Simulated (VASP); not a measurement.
## Electronic-structure run, with input and output: CoO (part 2 of 2)

The same run, continued: CoO (4 atoms in the cell); Kohn-Sham DFT of a periodic cell, PBE, VASP PAW PBE potentials, recommended, spin-polarised (VASP 6.6.1); cutoff 250 eV, 10×10×8 k-mesh, Gaussian smearing of 0.02 eV, collinear spins. The structure derives from an entry of the Crystallography Open Database.

Geometry of the input (Å; fractional positions):
```
0.0000  1.8937  -1.8937
0.0000  1.8937  1.8937
3.7816  -0.0000  0.0000
Co 0.0000  0.0000  0.0000
Co 0.5000  0.5000  0.5000
O  0.0000  0.0000  0.5000
O  0.5000  0.5000  0.0000
```

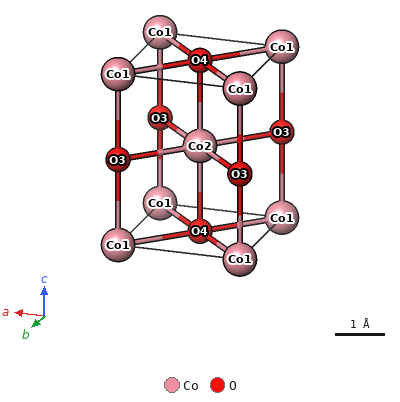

**Figure 1.** The structure as given in the input (ball-and-stick view of the cell of the calculation, seen at an oblique angle; atoms are numbered from 1 in the order of the input).

**Parts of OUTCAR, continued**
```
 Free energy of the ion-electron system (eV)
  ---------------------------------------------------
  ext. energy  EPLUGINS =         0.00000000
  ---------------------------------------------------
  free energy    TOTEN  =       -24.54201253 eV

  energy without entropy =      -24.54166035  energy(sigma->0) =      -24.54183644

 E-fermi :  13.8169     XC(G=0): -14.5706

 val. band max:       13.7893106899   @ k =   0.2000   0.0000   0.5000
 cond. band min:      13.8245197770   @ k =   0.2000   0.2000   0.0000
 fundamental gap:      0.0352090872
 Fermi energy:        13.8168649847

 spin component 1

 k-point     1 :       0.0000    0.0000    0.0000
  band No.  band energies     occupation
      1     -10.7062      1.00000
      2      -8.6912      1.00000
      3       3.7740      1.00000
      4       7.0075      1.00000
      5       7.0075      1.00000
      6       8.8410      1.00000
      7       8.8530      1.00000
      8       8.8530      1.00000
      9       9.0888      1.00000
     10      11.0366      1.00000
     11      11.0367      1.00000
     12      11.1013      1.00000
     13      11.5399      1.00000
     14      11.6579      1.00000
     15      12.9193      1.00000
     16      13.2709      1.00000
     17      13.2712      1.00000
     18      14.1048      0.00000
     19      17.2075      0.00000

 k-point     2 :       0.1000    0.0000    0.0000
  band No.  band energies     occupation
      1     -10.6175      1.00000
      2      -8.6438      1.00000
      3       3.8446      1.00000
      4       6.3143      1.00000
      5       6.7911      1.00000
      6       7.8709      1.00000
      7       8.1430      1.00000
      8       8.4195      1.00000
      9       9.6645      1.00000
     10      11.0943      1.00000
     11      11.2131      1.00000
     12      11.3517      1.00000
     13      11.9061      1.00000
     14      12.1717      1.00000
     15      13.2286      1.00000
     16      13.2805      1.00000
     17      13.3353      1.00000
     18      14.1534      0.00000
     19      17.6622      0.00000

 k-point     3 :       0.2000    0.0000    0.0000
  band No.  band energies     occupation
      1     -10.2859      1.00000
      2      -8.5468      1.00000
      3       4.0214      1.00000
      4       5.0735      1.00000
      5       6.2371      1.00000
      6       6.4674      1.00000
      7       7.2404      1.00000
      8       7.7577      1.00000
      9      10.6469      1.00000
     10      11.2658      1.00000
     11      11.6168      1.00000
     12      11.7817      1.00000
     13      12.4038      1.00000
     14      13.0918      1.00000
     15      13.2768      1.00000
     16      13.3690      1.00000
     17      14.2290      0.00000
     18      14.3391      0.00000
     19      18.7849      0.00000

 k-point     4 :       0.3000    0.0000    0.0000
  band No.  band energies     occupation
      1      -9.8125      1.00000
      2      -8.4642      1.00000
      3       4.0233      1.00000
      4       4.3080      1.00000
      5       4.9424      1.00000
      6       5.7287      1.00000
      7       6.4123      1.00000
      8       6.9041      1.00000
      9      11.5260      1.00000
     10      11.5738      1.00000
     11      12.0615      1.00000
     12      12.2736      1.00000
     13      12.8624      1.00000
     14      12.8823      1.00000
     15      13.2508      1.00000
     16      14.2526      0.00000
     17      14.5289      0.00000
     18      15.4599      0.00000
     19      20.0763      0.00000

 k-point     5 :       0.4000    0.0000    0.0000
  band No.  band energies     occupation
      1      -9.2550      1.00000
      2      -8.5124      1.00000
      3       3.3769      1.00000
      4       3.9313      1.00000
      5       4.7924      1.00000
      6       5.4388      1.00000
      7       5.8813      1.00000
      8       6.1025      1.00000
      9      11.8331      1.00000
     10      12.2301      1.00000
     11      12.4728      1.00000
     12      12.6184      1.00000
     13      12.7838      1.00000
     14      13.1652      1.00000
     15      13.2543      1.00000
     16      14.2143      0.00000
     17      15.4464      0.00000
     18      16.3767      0.00000
     19      21.4491      0.00000

 [... the levels of 18 k-points are left out ...]

 k-point    24 :       0.2000    0.0000    0.1250
  band No.  band energies     occupation
      1     -10.2061      1.00000
      2      -8.5772      1.00000
      3       3.8422      1.00000
      4       5.1846      1.00000
      5       6.2080      1.00000
      6       6.2562      1.00000
      7       7.1209      1.00000
      8       7.3385      1.00000
      9      10.6811      1.00000
     10      11.4080      1.00000
     11      11.5484      1.00000
     12      11.8450      1.00000
     13      12.9546      1.00000
     14      13.0505      1.00000
     15      13.3101      1.00000
     16      13.4396      1.00000
     17      14.3449      0.00000
     18      14.4684      0.00000
     19      18.9468      0.00000

 [... further k-points ...]

 spin component 2

 k-point     1 :       0.0000    0.0000    0.0000
  band No.  band energies     occupation
      1     -10.7062      1.00000
      2      -8.6912      1.00000
      3       3.7740      1.00000
      4       7.0075      1.00000
      5       7.0075      1.00000
      6       8.8410      1.00000
      7       8.8530      1.00000
      8       8.8530      1.00000
      9       9.0888      1.00000
     10      11.0366      1.00000
     11      11.0367      1.00000
     12      11.1013      1.00000
     13      11.5399      1.00000
     14      11.6579      1.00000
     15      12.9193      1.00000
     16      13.2709      1.00000
     17      13.2712      1.00000
     18      14.1048      0.00000
     19      17.2075      0.00000

 k-point     2 :       0.1000    0.0000    0.0000
  band No.  band energies     occupation
      1     -10.6175      1.00000
      2      -8.6438      1.00000
      3       3.8446      1.00000
      4       6.3143      1.00000
      5       6.7911      1.00000
      6       7.8709      1.00000
      7       8.1430      1.00000
      8       8.4195      1.00000
      9       9.6645      1.00000
     10      11.0943      1.00000
     11      11.2131      1.00000
     12      11.3517      1.00000
     13      11.9061      1.00000
     14      12.1717      1.00000
     15      13.2286      1.00000
     16      13.2805      1.00000
     17      13.3353      1.00000
     18      14.1534      0.00000
     19      17.6622      0.00000

 k-point     3 :       0.2000    0.0000    0.0000
  band No.  band energies     occupation
      1     -10.2859      1.00000
      2      -8.5468      1.00000
      3       4.0214      1.00000
      4       5.0735      1.00000
      5       6.2371      1.00000
      6       6.4674      1.00000
      7       7.2404      1.00000
      8       7.7577      1.00000
      9      10.6469      1.00000
     10      11.2658      1.00000
     11      11.6168      1.00000
     12      11.7817      1.00000
     13      12.4038      1.00000
     14      13.0918      1.00000
     15      13.2768      1.00000
     16      13.3690      1.00000
     17      14.2290      0.00000
     18      14.3391      0.00000
     19      18.7849      0.00000

 k-point     4 :       0.3000    0.0000    0.0000
  band No.  band energies     occupation
      1      -9.8125      1.00000
      2      -8.4642      1.00000
      3       4.0233      1.00000
      4       4.3080      1.00000
      5       4.9424      1.00000
      6       5.7287      1.00000
      7       6.4123      1.00000
      8       6.9041      1.00000
      9      11.5260      1.00000
     10      11.5738      1.00000
     11      12.0615      1.00000
     12      12.2736      1.00000
     13      12.8624      1.00000
     14      12.8823      1.00000
     15      13.2508      1.00000
     16      14.2526      0.00000
     17      14.5289      0.00000
     18      15.4599      0.00000
     19      20.0763      0.00000

 k-point     5 :       0.4000    0.0000    0.0000
  band No.  band energies     occupation
      1      -9.2550      1.00000
      2      -8.5124      1.00000
      3       3.3769      1.00000
      4       3.9313      1.00000
      5       4.7924      1.00000
      6       5.4388      1.00000
      7       5.8813      1.00000
      8       6.1025      1.00000
      9      11.8331      1.00000
     10      12.2301      1.00000
     11      12.4728      1.00000
     12      12.6184      1.00000
     13      12.7838      1.00000
     14      13.1652      1.00000
     15      13.2543      1.00000
     16      14.2143      0.00000
     17      15.4464      0.00000
     18      16.3767      0.00000
     19      21.4491      0.00000

 [... the levels of 18 k-points are left out ...]

 k-point    24 :       0.2000    0.0000    0.1250
  band No.  band energies     occupation
      1     -10.2061      1.00000
      2      -8.5772      1.00000
      3       3.8422      1.00000
      4       5.1846      1.00000
      5       6.2080      1.00000
      6       6.2562      1.00000
      7       7.1209      1.00000
      8       7.3385      1.00000
      9      10.6811      1.00000
     10      11.4080      1.00000
     11      11.5484      1.00000
     12      11.8450      1.00000
     13      12.9546      1.00000
     14      13.0505      1.00000
     15      13.3101      1.00000
     16      13.4396      1.00000
     17      14.3449      0.00000
     18      14.4684      0.00000
     19      18.9468      0.00000

 [... further k-points ...]

------------------------ aborting loop because EDIFF is reached ----------------------------------------

  FORCE on cell =-STRESS in cart. coord.  units (eV):
  Direction    XX          YY          ZZ          XY          YZ          ZX
  --------------------------------------------------------------------------------------
  -------------------------------------------------------------------------------------
  Total       -3.8634502     -3.7712249     -3.7712249     -0.0000000      0.0000000      0.0000000
  in kB     -228.2323752   -222.7841874   -222.7841874     -0.0000000      0.0000000      0.0000000
  external PRESSURE =    -224.6002500 kB  Pullay stress =       0.0000000 kB

 VOLUME and BASIS-vectors are now :
 -----------------------------------------------------------------------------
  energy-cutoff  :      250.00
  volume of cell :       27.12
      direct lattice vectors                 reciprocal lattice vectors
     0.000000000  1.893651341 -1.893651341     0.000000000  0.264040158 -0.264040158
     0.000000000  1.893651341  1.893651341     0.000000000  0.264040158  0.264040158
     3.781626356  0.000000000  0.000000000     0.264436490  0.000000000  0.000000000

 POSITION                                       TOTAL-FORCE (eV/Angst)
 -----------------------------------------------------------------------------------
      0.00000      0.00000      0.00000         0.000000      0.000000      0.000000
      1.89081      1.89365      0.00000         0.000000      0.000000      0.000000
      1.89081      0.00000      0.00000         0.000000     -0.000000     -0.000000
      0.00000      1.89365      0.00000        -0.000000     -0.000000      0.000000
 -----------------------------------------------------------------------------------
    total drift:                               -0.000000      0.000000     -0.000000

  FREE ENERGIE OF THE ION-ELECTRON SYSTEM (eV)
  ---------------------------------------------------
  free  energy   TOTEN  =       -24.5420125273 eV

  energy  without entropy=      -24.5416603492  energy(sigma->0) =      -24.54183644

 total charge

# of ion       s       p       d       tot
------------------------------------------
    1        0.423   0.675   7.655   8.753
    2        0.423   0.675   7.655   8.753
    3        1.740   3.715   0.000   5.455
    4        1.740   3.715   0.000   5.455
--------------------------------------------------
tot          4.327   8.780  15.310  28.416

 magnetization (x)

# of ion       s       p       d       tot
------------------------------------------
    1        0.012   0.010   0.638   0.660
    2       -0.012  -0.010  -0.638  -0.660
    3       -0.005  -0.006   0.000  -0.011
    4        0.005   0.006   0.000   0.011
--------------------------------------------------
tot          0.000   0.000   0.000   0.000
```

**CONTCAR**
```
CoO
   1.00000000000000
     0.0000000000000000    1.8936513409000000   -1.8936513409000000
     0.0000000000000000    1.8936513409000000    1.8936513409000000
     3.7816263560999999    0.0000000000000000    0.0000000000000000
  Co              O
     2     2
Direct
     0.0000000000000000    0.0000000000000000    0.0000000000000000
     0.5000000000000000    0.5000000000000000    0.5000000000000000
     0.0000000000000000    0.0000000000000000    0.5000000000000000
     0.5000000000000000    0.5000000000000000    0.0000000000000000

  0.00000000E+00  0.00000000E+00  0.00000000E+00
  0.00000000E+00  0.00000000E+00  0.00000000E+00
  0.00000000E+00  0.00000000E+00  0.00000000E+00
  0.00000000E+00  0.00000000E+00  0.00000000E+00
```

**Summary**

```json
{"quantity": "outcome", "value": "converged"}
{"quantity": "space group (tolerance 0.01 Å)", "value": "Fm-3m (225)"}
{"quantity": "electrons treated", "value": "30"}
{"quantity": "free energy", "value": "−24.5420 eV"}
{"quantity": "Fermi energy of the self-consistent step", "value": "13.817 eV"}
{"quantity": "gap on the k-point mesh", "value": "none (metallic)"}
{"quantity": "gap on the band path", "value": "0.00 eV"}
{"quantity": "net moment of the cell", "value": "0.00 μB"}
{"quantity": "pressure", "value": "−22.46 GPa"}
{"quantity": "largest force (length of the vector)", "value": "under 0.001 eV/Å"}
{"quantity": "hardware", "value": "1 thread of Intel Xeon (Granite Rapids), 64 GiB of memory available, shared host"}
{"quantity": "wall time", "value": "25 s"}
{"quantity": "peak memory", "value": "0.16 GiB"}
```

**Notes**

The cell is under a tension of 22 GPa at this level, so it is not at its volume of zero pressure.

A second look at the settings:

There is a fault in the input of the VASP run above. ENCUT = 250 eV lies below the default cutoff (ENMAX) of the O potential. An incomplete basis shows most in the stress, where it acts as a false pressure (Pulay stress), and so also in a relaxed cell. The usual choice for stresses is about 1.3 times the largest ENMAX.

So the calculation was run again with this line in the INCAR, all else as before:

```
ENCUT = 520
```

|  | first run | second run |
| --- | --- | --- |
| pressure (GPa) | -22.46 | 99.53 |

With the change the pressure rises by 121.99 GPa. As far as this setting goes, the second run's values are the better ones. The other settings and the input cell are as before, and weren't tested. The first pressure is no guide to how far the cell lies from equilibrium.

Both runs used VASP 6.6.1, the later one in a build with local bug fixes that don't change this comparison. The second took 111 s on one core of an Intel Xeon Platinum 8375C, on a shared host.

The run was launched with:

```sh
cat potpaw_PBE.64/Co/POTCAR potpaw_PBE.64/O/POTCAR > POTCAR
mpirun -np 1 vasp_std > vasp.out
```
